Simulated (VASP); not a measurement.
**Re: geometry relaxation (part 1 of 4)**

Re (slab, 5 atoms in the cell), computed with Kohn-Sham DFT of a periodic cell, PBE with D2, VASP PAW PBE potentials, recommended, no spin polarisation (VASP 6.6.1).

The structure derives from an entry of the Crystallography Open Database. It belongs to a series of runs on one base structure; here: dispersion = D2; the (1 1 1) slab of Re, cut from the database cell, not relaxed.

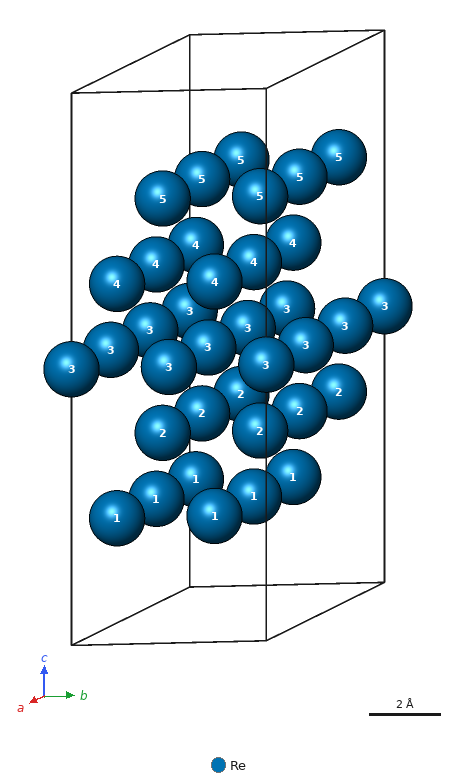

**Figure 1.** The starting structure (spheres-only view of the 3 × 2 repeat of the cell, with the vacuum cut short, seen slightly off an axis; atoms are numbered from 1 in the order of the input).

## Key numbers

| quantity | value |
| --- | --- |
| outcome | converged |
| electrons treated | 35 |
| free energy | −66.2195 eV |
| dispersion energy | −6.8874 eV |
| Fermi energy | 0.927 eV |
| gap on the k-point mesh | none (metallic) |
| final volume | 162.97 Å³ |
| largest force (length of the vector) at the end, held atoms and coordinates included | 1.859 eV/Å |
| hardware | 1 thread of Intel Xeon (Sapphire Rapids), 64 GiB of memory available, shared host |
| wall time | 12 min |
| peak memory | 0.31 GiB |

## Remarks

Spin–orbit coupling is left out, which matters for Re.

## INCAR
```
  ALGO = Normal
  DIPOL = 0.5 0.5 0.500
  EDIFF = 1E-6
  EDIFFG = -0.02
  ENCUT = 520
  GGA = PE
  IBRION = 2
  IDIPOL = 3
  ISIF = 2
  ISMEAR = -1
  IVDW = 1
  LASPH = True
  LCHARG = False
  LDIPOL = True
  LREAL = False
  LWAVE = False
  NELM = 100
  NSW = 40
  PREC = Accurate
  SIGMA = 0.05
```

## KPOINTS
```
k-points
0
Gamma
  8 8 1
```

## POSCAR
```
Re
1.0
    2.7930717857      0.0000000000      0.0000000000
   -1.3965358928      2.4188711210      0.0000000000
    0.0000000000      0.0000000000     24.1221342532
Re
5
Selective dynamics
Direct
    0.6666666667      0.3333333333      0.3109177621  F F F
    0.3333333333      0.6666666667      0.4054588811  F F F
    0.0000000000      0.0000000000      0.5000000000  T T T
    0.6666666667      0.3333333333      0.5945411189  T T T
    0.3333333333      0.6666666667      0.6890822379  T T T
```

Launch command:
```bash
mpirun -np 1 vasp_std > vasp.out
```

## OSZICAR
```
N       E                     dE             d eps       ncg     rms          rms(c)
DAV:   1     0.361994051791E+03    0.36199E+03   -0.12549E+04   715   0.163E+03
DAV:   2     0.275413306649E+02   -0.33445E+03   -0.31510E+03   779   0.136E+03
DAV:   3    -0.426510988851E+02   -0.70192E+02   -0.66886E+02   735   0.602E+02
DAV:   4    -0.585174350130E+02   -0.15866E+02   -0.14489E+02   806   0.194E+02
DAV:   5    -0.618380107177E+02   -0.33206E+01   -0.30624E+01   840   0.591E+01    0.555E+01
DAV:   6    -0.600723016572E+02    0.17657E+01   -0.17307E+01   840   0.647E+01    0.228E+01
DAV:   7    -0.113556551992E+03   -0.53484E+02   -0.24904E+02   840   0.376E+02    0.510E+01
DAV:   8    -0.604967389312E+02    0.53060E+02   -0.84492E+01   760   0.252E+02    0.165E+01
DAV:   9    -0.546263158232E+02    0.58704E+01   -0.65612E+01   835   0.134E+02    0.755E+00
DAV:  10    -0.574346876534E+02   -0.28084E+01   -0.48792E+01   832   0.776E+01    0.471E+00
DAV:  11    -0.591842142060E+02   -0.17495E+01   -0.25991E+01   824   0.521E+01    0.492E+00
DAV:  12    -0.592185442125E+02   -0.34330E-01   -0.56755E+00   840   0.266E+01    0.405E+00
DAV:  13    -0.590321379801E+02    0.18641E+00   -0.32070E+00   840   0.194E+01    0.318E+00
DAV:  14    -0.590864138084E+02   -0.54276E-01   -0.18672E+00   840   0.102E+01    0.299E+00
DAV:  15    -0.591792772199E+02   -0.92863E-01   -0.10034E+00   808   0.497E+00    0.267E+00
DAV:  16    -0.592386120048E+02   -0.59335E-01   -0.66284E-01   840   0.237E+00    0.257E+00
DAV:  17    -0.593003425129E+02   -0.61731E-01   -0.46780E-01   824   0.553E+00    0.223E+00
DAV:  18    -0.593038238039E+02   -0.34813E-02   -0.28660E-01   784   0.312E+00    0.198E+00
DAV:  19    -0.592936230125E+02    0.10201E-01   -0.21405E-01   792   0.449E+00    0.159E+00
DAV:  20    -0.593094914272E+02   -0.15868E-01   -0.12370E-01   816   0.281E+00    0.148E+00
DAV:  21    -0.593148774492E+02   -0.53860E-02   -0.56805E-02   816   0.141E+00    0.138E+00
DAV:  22    -0.593192390357E+02   -0.43616E-02   -0.32074E-02   840   0.715E-01    0.136E+00
DAV:  23    -0.593197351123E+02   -0.49608E-03   -0.20609E-02   816   0.969E-01    0.125E+00
DAV:  24    -0.593098471932E+02    0.98879E-02   -0.10237E-01   827   0.469E+00    0.707E-01
DAV:  25    -0.593108240997E+02   -0.97691E-03   -0.34743E-02   800   0.342E+00    0.881E-01
DAV:  26    -0.593137228715E+02   -0.28988E-02   -0.12548E-02   840   0.983E-01    0.907E-01
DAV:  27    -0.593136020227E+02    0.12085E-03   -0.49221E-03   792   0.511E-01    0.857E-01
DAV:  28    -0.593137435299E+02   -0.14151E-03   -0.50333E-03   816   0.654E-01    0.803E-01
DAV:  29    -0.593144121974E+02   -0.66867E-03   -0.27230E-03   840   0.365E-01    0.801E-01
DAV:  30    -0.593142846527E+02    0.12754E-03   -0.21849E-03   832   0.366E-01    0.761E-01
DAV:  31    -0.593109053213E+02    0.33793E-02   -0.43425E-03   840   0.101E+00    0.575E-01
DAV:  32    -0.593095720025E+02    0.13333E-02   -0.24578E-03   840   0.583E-01    0.562E-01
DAV:  33    -0.593092515003E+02    0.32050E-03   -0.76699E-04   792   0.287E-01    0.482E-01
DAV:  34    -0.593081880828E+02    0.10634E-02   -0.17452E-03   824   0.599E-01    0.362E-01
DAV:  35    -0.593077257677E+02    0.46232E-03   -0.12723E-03   824   0.564E-01    0.266E-01
DAV:  36    -0.593076387360E+02    0.87032E-04   -0.12135E-03   840   0.532E-01    0.156E-01
DAV:  37    -0.593077168816E+02   -0.78146E-04   -0.75984E-04   832   0.321E-01    0.978E-02
DAV:  38    -0.593077726330E+02   -0.55751E-04   -0.38260E-04   824   0.186E-01    0.771E-02
DAV:  39    -0.593076927614E+02    0.79872E-04   -0.19637E-04   568   0.206E-01    0.607E-02
DAV:  40    -0.593076721151E+02    0.20646E-04   -0.11178E-04   792   0.124E-01    0.513E-02
DAV:  41    -0.593076784034E+02   -0.62883E-05   -0.39365E-05   424   0.485E-02    0.527E-02
DAV:  42    -0.593076655765E+02    0.12827E-04   -0.34628E-05   384   0.767E-02    0.381E-02
DAV:  43    -0.593076673398E+02   -0.17633E-05   -0.33855E-05   520   0.602E-02    0.430E-02
DAV:  44    -0.593076563404E+02    0.10999E-04   -0.66306E-05   672   0.116E-01    0.226E-02
DAV:  45    -0.593076502276E+02    0.61129E-05   -0.35363E-05   417   0.789E-02    0.132E-02
DAV:  46    -0.593076529929E+02   -0.27654E-05   -0.27408E-05   496   0.426E-02    0.134E-02
DAV:  47    -0.593076538701E+02   -0.87720E-06   -0.11865E-05   433   0.438E-02    0.111E-02
DAV:  48    -0.593076564343E+02   -0.25642E-05   -0.10495E-05   346   0.420E-02    0.110E-02
DAV:  49    -0.593076569133E+02   -0.47899E-06   -0.70741E-06   315   0.559E-02
   1 F= -.65813226E+02 E0= -.65789744E+02  d E =-.658132E+02
       N       E                     dE             d eps       ncg     rms          rms(c)
DAV:   1    -0.593269501677E+02   -0.19294E-01   -0.48800E+01   622   0.581E+01    0.208E+00
DAV:   2    -0.610716842965E+02   -0.17447E+01   -0.84471E+00   760   0.657E+01    0.624E+00
DAV:   3    -0.593900240177E+02    0.16817E+01   -0.69462E+00   814   0.479E+01    0.187E+00
DAV:   4    -0.594676611578E+02   -0.77637E-01   -0.62964E-01   808   0.129E+01    0.187E+00
DAV:   5    -0.594588761471E+02    0.87850E-02   -0.50194E-01   832   0.125E+01    0.147E+00
DAV:   6    -0.594448524002E+02    0.14024E-01   -0.19052E-01   840   0.782E+00    0.974E-01
DAV:   7    -0.594555709075E+02   -0.10719E-01   -0.92235E-02   840   0.596E+00    0.800E-01
DAV:   8    -0.594476011512E+02    0.79698E-02   -0.63566E-02   808   0.477E+00    0.258E-01
DAV:   9    -0.594478898193E+02   -0.28867E-03   -0.18057E-02   832   0.201E+00    0.222E-01
DAV:  10    -0.594479521602E+02   -0.62341E-04   -0.82710E-03   840   0.132E+00    0.147E-01
DAV:  11    -0.594483302080E+02   -0.37805E-03   -0.42521E-03   840   0.642E-01    0.134E-01
DAV:  12    -0.594481860973E+02    0.14411E-03   -0.26482E-03   832   0.817E-01    0.551E-02
DAV:  13    -0.594482800911E+02   -0.93994E-04   -0.13871E-03   816   0.383E-01    0.364E-02
DAV:  14    -0.594483337621E+02   -0.53671E-04   -0.85146E-04   832   0.278E-01    0.249E-02
DAV:  15    -0.594483838591E+02   -0.50097E-04   -0.51934E-04   632   0.207E-01    0.172E-02
DAV:  16    -0.594484198886E+02   -0.36030E-04   -0.40595E-04   464   0.171E-01    0.142E-02
DAV:  17    -0.594484469890E+02   -0.27100E-04   -0.26953E-04   424   0.589E-02    0.893E-03
DAV:  18    -0.594484650546E+02   -0.18066E-04   -0.18146E-04   384   0.441E-02    0.104E-02
DAV:  19    -0.594484927330E+02   -0.27678E-04   -0.20149E-04   360   0.910E-02    0.209E-02
DAV:  20    -0.594485003765E+02   -0.76434E-05   -0.15008E-04   360   0.941E-02    0.127E-02
DAV:  21    -0.594485108740E+02   -0.10497E-04   -0.86511E-05   345   0.373E-02    0.172E-02
DAV:  22    -0.594485154692E+02   -0.45952E-05   -0.54854E-05   345   0.444E-02    0.150E-02
DAV:  23    -0.594485179870E+02   -0.25178E-05   -0.47688E-05   472   0.277E-02    0.117E-02
DAV:  24    -0.594485200870E+02   -0.21000E-05   -0.26520E-05   345   0.358E-02    0.150E-02
DAV:  25    -0.594485220059E+02   -0.19189E-05   -0.18318E-05   345   0.237E-02    0.139E-02
DAV:  26    -0.594485235739E+02   -0.15679E-05   -0.14135E-05   345   0.235E-02    0.150E-02
DAV:  27    -0.594485247379E+02   -0.11641E-05   -0.11489E-05   345   0.203E-02    0.143E-02
DAV:  28    -0.594485254450E+02   -0.70705E-06   -0.11404E-05   345   0.250E-02    0.135E-02
DAV:  29    -0.594485262607E+02   -0.81568E-06   -0.86005E-06   330   0.184E-02
   2 F= -.66012682E+02 E0= -.65990063E+02  d E =-.199456E+00
       N       E                     dE             d eps       ncg     rms          rms(c)
DAV:   1    -0.594325497930E+02    0.15976E-01   -0.55545E+00   622   0.184E+01    0.838E-01
DAV:   2    -0.599922816193E+02   -0.55973E+00   -0.25895E+00   824   0.315E+01    0.344E+00
DAV:   3    -0.594240075819E+02    0.56827E+00   -0.17777E+00   814   0.258E+01    0.733E-01
DAV:   4    -0.594399374440E+02   -0.15930E-01   -0.19134E-01   816   0.580E+00    0.508E-01
DAV:   5    -0.594461457759E+02   -0.62083E-02   -0.15179E-01   832   0.660E+00    0.582E-01
DAV:   6    -0.594430555839E+02    0.30902E-02   -0.43194E-02   824   0.322E+00    0.384E-01
DAV:   7    -0.594435159923E+02   -0.46041E-03   -0.12803E-02   824   0.127E+00    0.321E-01
DAV:   8    -0.594437106084E+02   -0.19462E-03   -0.47097E-03   824   0.703E-01    0.255E-01
DAV:   9    -0.594446247932E+02   -0.91418E-03   -0.46079E-03   840   0.989E-01    0.226E-01
DAV:  10    -0.594438409194E+02    0.78387E-03   -0.32020E-03   840   0.111E+00    0.113E-01
DAV:  11    -0.594438329659E+02    0.79535E-05   -0.16949E-03   840   0.442E-01    0.454E-02
DAV:  12    -0.594438895896E+02   -0.56624E-04   -0.86338E-04   840   0.368E-01    0.457E-02
DAV:  13    -0.594439178014E+02   -0.28212E-04   -0.42013E-04   744   0.163E-01    0.246E-02
DAV:  14    -0.594439364465E+02   -0.18645E-04   -0.28522E-04   624   0.140E-01    0.112E-02
DAV:  15    -0.594439557593E+02   -0.19313E-04   -0.18981E-04   496   0.477E-02    0.108E-02
DAV:  16    -0.594439695350E+02   -0.13776E-04   -0.13865E-04   400   0.533E-02    0.588E-03
DAV:  17    -0.594439802456E+02   -0.10711E-04   -0.10991E-04   401   0.440E-02    0.574E-03
DAV:  18    -0.594439901103E+02   -0.98647E-05   -0.85350E-05   400   0.605E-02    0.135E-02
DAV:  19    -0.594439956879E+02   -0.55776E-05   -0.74811E-05   345   0.817E-02    0.130E-02
DAV:  20    -0.594440013280E+02   -0.56400E-05   -0.56816E-05   345   0.249E-02    0.614E-03
DAV:  21    -0.594440042701E+02   -0.29421E-05   -0.29722E-05   360   0.323E-02    0.115E-02
DAV:  22    -0.594440060805E+02   -0.18104E-05   -0.19863E-05   345   0.428E-02    0.133E-02
DAV:  23    -0.594440078917E+02   -0.18112E-05   -0.17403E-05   345   0.227E-02    0.671E-03
DAV:  24    -0.594440091625E+02   -0.12708E-05   -0.12335E-05   330   0.334E-02    0.108E-02
DAV:  25    -0.594440105128E+02   -0.13503E-05   -0.13223E-05   330   0.273E-02    0.539E-03
DAV:  26    -0.594440114503E+02   -0.93755E-06   -0.90074E-06   330   0.258E-02
   3 F= -.66028758E+02 E0= -.66006610E+02  d E =-.215532E+00
       N       E                     dE             d eps       ncg     rms          rms(c)
DAV:   1    -0.594327775073E+02    0.11233E-01   -0.10545E+01   622   0.266E+01    0.958E-01
DAV:   2    -0.596069748208E+02   -0.17420E+00   -0.92009E-01   702   0.234E+01    0.205E+00
DAV:   3    -0.595673548858E+02    0.39620E-01   -0.20056E+00   824   0.284E+01    0.172E+00
DAV:   4    -0.594522291391E+02    0.11513E+00   -0.51830E-01   840   0.133E+01    0.567E-01
DAV:   5    -0.594517437337E+02    0.48541E-03   -0.49912E-02   816   0.423E+00    0.406E-01
DAV:   6    -0.594511122179E+02    0.63152E-03   -0.14347E-02   824   0.227E+00    0.452E-01
DAV:   7    -0.594514827476E+02   -0.37053E-03   -0.46740E-03   808   0.104E+00    0.315E-01
DAV:   8    -0.594508618982E+02    0.62085E-03   -0.48282E-03   832   0.118E+00    0.127E-01
DAV:   9    -0.594507388919E+02    0.12301E-03   -0.13853E-03   824   0.580E-01    0.938E-02
DAV:  10    -0.594507375643E+02    0.13277E-05   -0.65638E-04   824   0.339E-01    0.789E-02
DAV:  11    -0.594506585538E+02    0.79010E-04   -0.92233E-04   840   0.547E-01    0.502E-02
DAV:  12    -0.594506460162E+02    0.12538E-04   -0.28227E-04   808   0.236E-01    0.390E-02
DAV:  13    -0.594506629901E+02   -0.16974E-04   -0.20118E-04   656   0.122E-01    0.246E-02
DAV:  14    -0.594506711211E+02   -0.81310E-05   -0.95014E-05   592   0.911E-02    0.273E-02
DAV:  15    -0.594506725287E+02   -0.14076E-05   -0.51379E-05   425   0.371E-02    0.195E-02
DAV:  16    -0.594506745780E+02   -0.20493E-05   -0.63896E-05   345   0.617E-02    0.158E-02
DAV:  17    -0.594506760747E+02   -0.14967E-05   -0.27783E-05   432   0.472E-02    0.120E-02
DAV:  18    -0.594506771695E+02   -0.10948E-05   -0.10352E-05   345   0.453E-02    0.101E-02
DAV:  19    -0.594506777550E+02   -0.58549E-06   -0.79815E-06   340   0.539E-02
   4 F= -.66075463E+02 E0= -.66053760E+02  d E =-.467053E-01
       N       E                     dE             d eps       ncg     rms          rms(c)
DAV:   1    -0.591735057152E+02    0.27717E+00   -0.93667E+01   630   0.915E+01    0.348E+00
DAV:   2    -0.619284470584E+02   -0.27549E+01   -0.15271E+01   832   0.870E+01    0.745E+00
DAV:   3    -0.597857901839E+02    0.21427E+01   -0.23837E+01   816   0.915E+01    0.321E+00
DAV:   4    -0.593985013671E+02    0.38729E+00   -0.29652E+00   830   0.347E+01    0.167E+00
DAV:   5    -0.594113676253E+02   -0.12866E-01   -0.71110E-01   819   0.142E+01    0.120E+00
DAV:   6    -0.594045473386E+02    0.68203E-02   -0.23552E-01   808   0.981E+00    0.129E+00
DAV:   7    -0.594037614420E+02    0.78590E-03   -0.52806E-02   824   0.277E+00    0.952E-01
DAV:   8    -0.594165136256E+02   -0.12752E-01   -0.91957E-02   824   0.565E+00    0.732E-01
DAV:   9    -0.594048382808E+02    0.11675E-01   -0.83246E-02   832   0.586E+00    0.308E-01
DAV:  10    -0.594050614121E+02   -0.22313E-03   -0.21568E-02   824   0.194E+00    0.202E-01
DAV:  11    -0.594059007919E+02   -0.83938E-03   -0.99189E-03   832   0.116E+00    0.168E-01
DAV:  12    -0.594065255996E+02   -0.62481E-03   -0.85466E-03   808   0.108E+00    0.156E-01
DAV:  13    -0.594067573004E+02   -0.23170E-03   -0.49022E-03   835   0.456E-01    0.781E-02
DAV:  14    -0.594069777344E+02   -0.22043E-03   -0.38089E-03   840   0.483E-01    0.449E-02
DAV:  15    -0.594072585887E+02   -0.28085E-03   -0.29381E-03   819   0.158E-01    0.345E-02
DAV:  16    -0.594074528724E+02   -0.19428E-03   -0.19621E-03   456   0.719E-02    0.364E-02
DAV:  17    -0.594076139991E+02   -0.16113E-03   -0.15985E-03   427   0.492E-02    0.351E-02
DAV:  18    -0.594078734755E+02   -0.25948E-03   -0.23968E-03   427   0.117E-01    0.525E-02
DAV:  19    -0.594080423258E+02   -0.16885E-03   -0.18850E-03   345   0.105E-01    0.529E-02
DAV:  20    -0.594081404173E+02   -0.98091E-04   -0.99780E-04   369   0.563E-02    0.561E-02
DAV:  21    -0.594081935973E+02   -0.53180E-04   -0.48509E-04   369   0.349E-02    0.568E-02
DAV:  22    -0.594082286698E+02   -0.35072E-04   -0.39695E-04   345   0.395E-02    0.590E-02
DAV:  23    -0.594082286216E+02    0.48170E-07   -0.32020E-04   523   0.953E-02    0.514E-02
DAV:  24    -0.594082238670E+02    0.47546E-05   -0.25087E-04   657   0.157E-01    0.660E-02
DAV:  25    -0.594082216502E+02    0.22168E-05   -0.12857E-04   451   0.639E-02    0.740E-02
DAV:  26    -0.594082284311E+02   -0.67808E-05   -0.88457E-05   354   0.395E-02    0.758E-02
DAV:  27    -0.594082268415E+02    0.15896E-05   -0.72933E-05   315   0.613E-02    0.736E-02
DAV:  28    -0.594082300441E+02   -0.32026E-05   -0.58044E-05   339   0.380E-02    0.692E-02
DAV:  29    -0.594082299688E+02    0.75272E-07   -0.48722E-05   374   0.571E-02    0.685E-02
DAV:  30    -0.594082315142E+02   -0.15454E-05   -0.30468E-05   339   0.339E-02    0.660E-02
DAV:  31    -0.594082345067E+02   -0.29925E-05   -0.22276E-05   310   0.510E-02    0.635E-02
DAV:  32    -0.594082373842E+02   -0.28775E-05   -0.19995E-05   315   0.294E-02    0.627E-02
DAV:  33    -0.594082386688E+02   -0.12846E-05   -0.14052E-05   315   0.397E-02    0.624E-02
DAV:  34    -0.594082400915E+02   -0.14227E-05   -0.11501E-05   315   0.261E-02    0.652E-02
DAV:  35    -0.594082421967E+02   -0.21052E-05   -0.10456E-05   285   0.395E-02    0.531E-02
DAV:  36    -0.594082433505E+02   -0.11539E-05   -0.87848E-06   285   0.442E-02    0.588E-02
DAV:  37    -0.594082442159E+02   -0.86537E-06   -0.10291E-05   351   0.509E-02    0.628E-02
DAV:  38    -0.594082499108E+02   -0.56949E-05   -0.87154E-06   285   0.560E-02    0.686E-02
DAV:  39    -0.594082513212E+02   -0.14103E-05   -0.66505E-06   285   0.464E-02    0.755E-02
DAV:  40    -0.594082521021E+02   -0.78090E-06   -0.44776E-06   285   0.421E-02
   5 F= -.66161566E+02 E0= -.66139238E+02  d E =-.132808E+00
       N       E                     dE             d eps       ncg     rms          rms(c)
DAV:   1    -0.593270530735E+02    0.81198E-01   -0.16310E+01   622   0.341E+01    0.114E+00
DAV:   2    -0.597247243036E+02   -0.39767E+00   -0.22175E+00   771   0.332E+01    0.295E+00
DAV:   3    -0.594154484724E+02    0.30928E+00   -0.35604E+00   832   0.347E+01    0.146E+00
DAV:   4    -0.593537057273E+02    0.61743E-01   -0.39526E-01   832   0.116E+01    0.691E-01
DAV:   5    -0.593578477601E+02   -0.41420E-02   -0.76705E-02   811   0.417E+00    0.526E-01
DAV:   6    -0.593571246353E+02    0.72312E-03   -0.40585E-02   800   0.427E+00    0.570E-01
DAV:   7    -0.593580728881E+02   -0.94825E-03   -0.28804E-02   811   0.324E+00    0.299E-01
```

(Continued in part 2 of 4.)

Follow-up:

The output of the VASP run above holds a warning:

```
Your highest band is occupied at some k-points! Unless you are
performing a calculation for an insulator or semiconductor, without
unoccupied bands, you have included TOO FEW BANDS!! Please increase
the parameter NBANDS in file INCAR to ensure that the highest band
is unoccupied at all k-points. It is always recommended to include
a few unoccupied bands to accelerate the convergence of
molecular-dynamics runs (even for insulators or semiconductors),
since the presence of unoccupied bands improves wavefunction
prediction and helps to suppress 'band-crossings'.
```

With 21 bands the highest one wasn't always empty. A run without an empty band can't tell whether further states should be occupied, and if they should, its results are off.

The run was repeated with this line in the INCAR, all else as before:

```
NBANDS = 30
```

The warning no longer appears.

|  | first run | second run |
| --- | --- | --- |
| energy per atom, σ → 0 (eV) | -13.2383 | -13.2383 |

Here the values hardly move, which could only be known by checking.

Both runs used VASP 6.6.1, the later one in a build with local bug fixes. The second took 9.8 min on one core of an Intel Xeon 6975P-C, on a shared host.
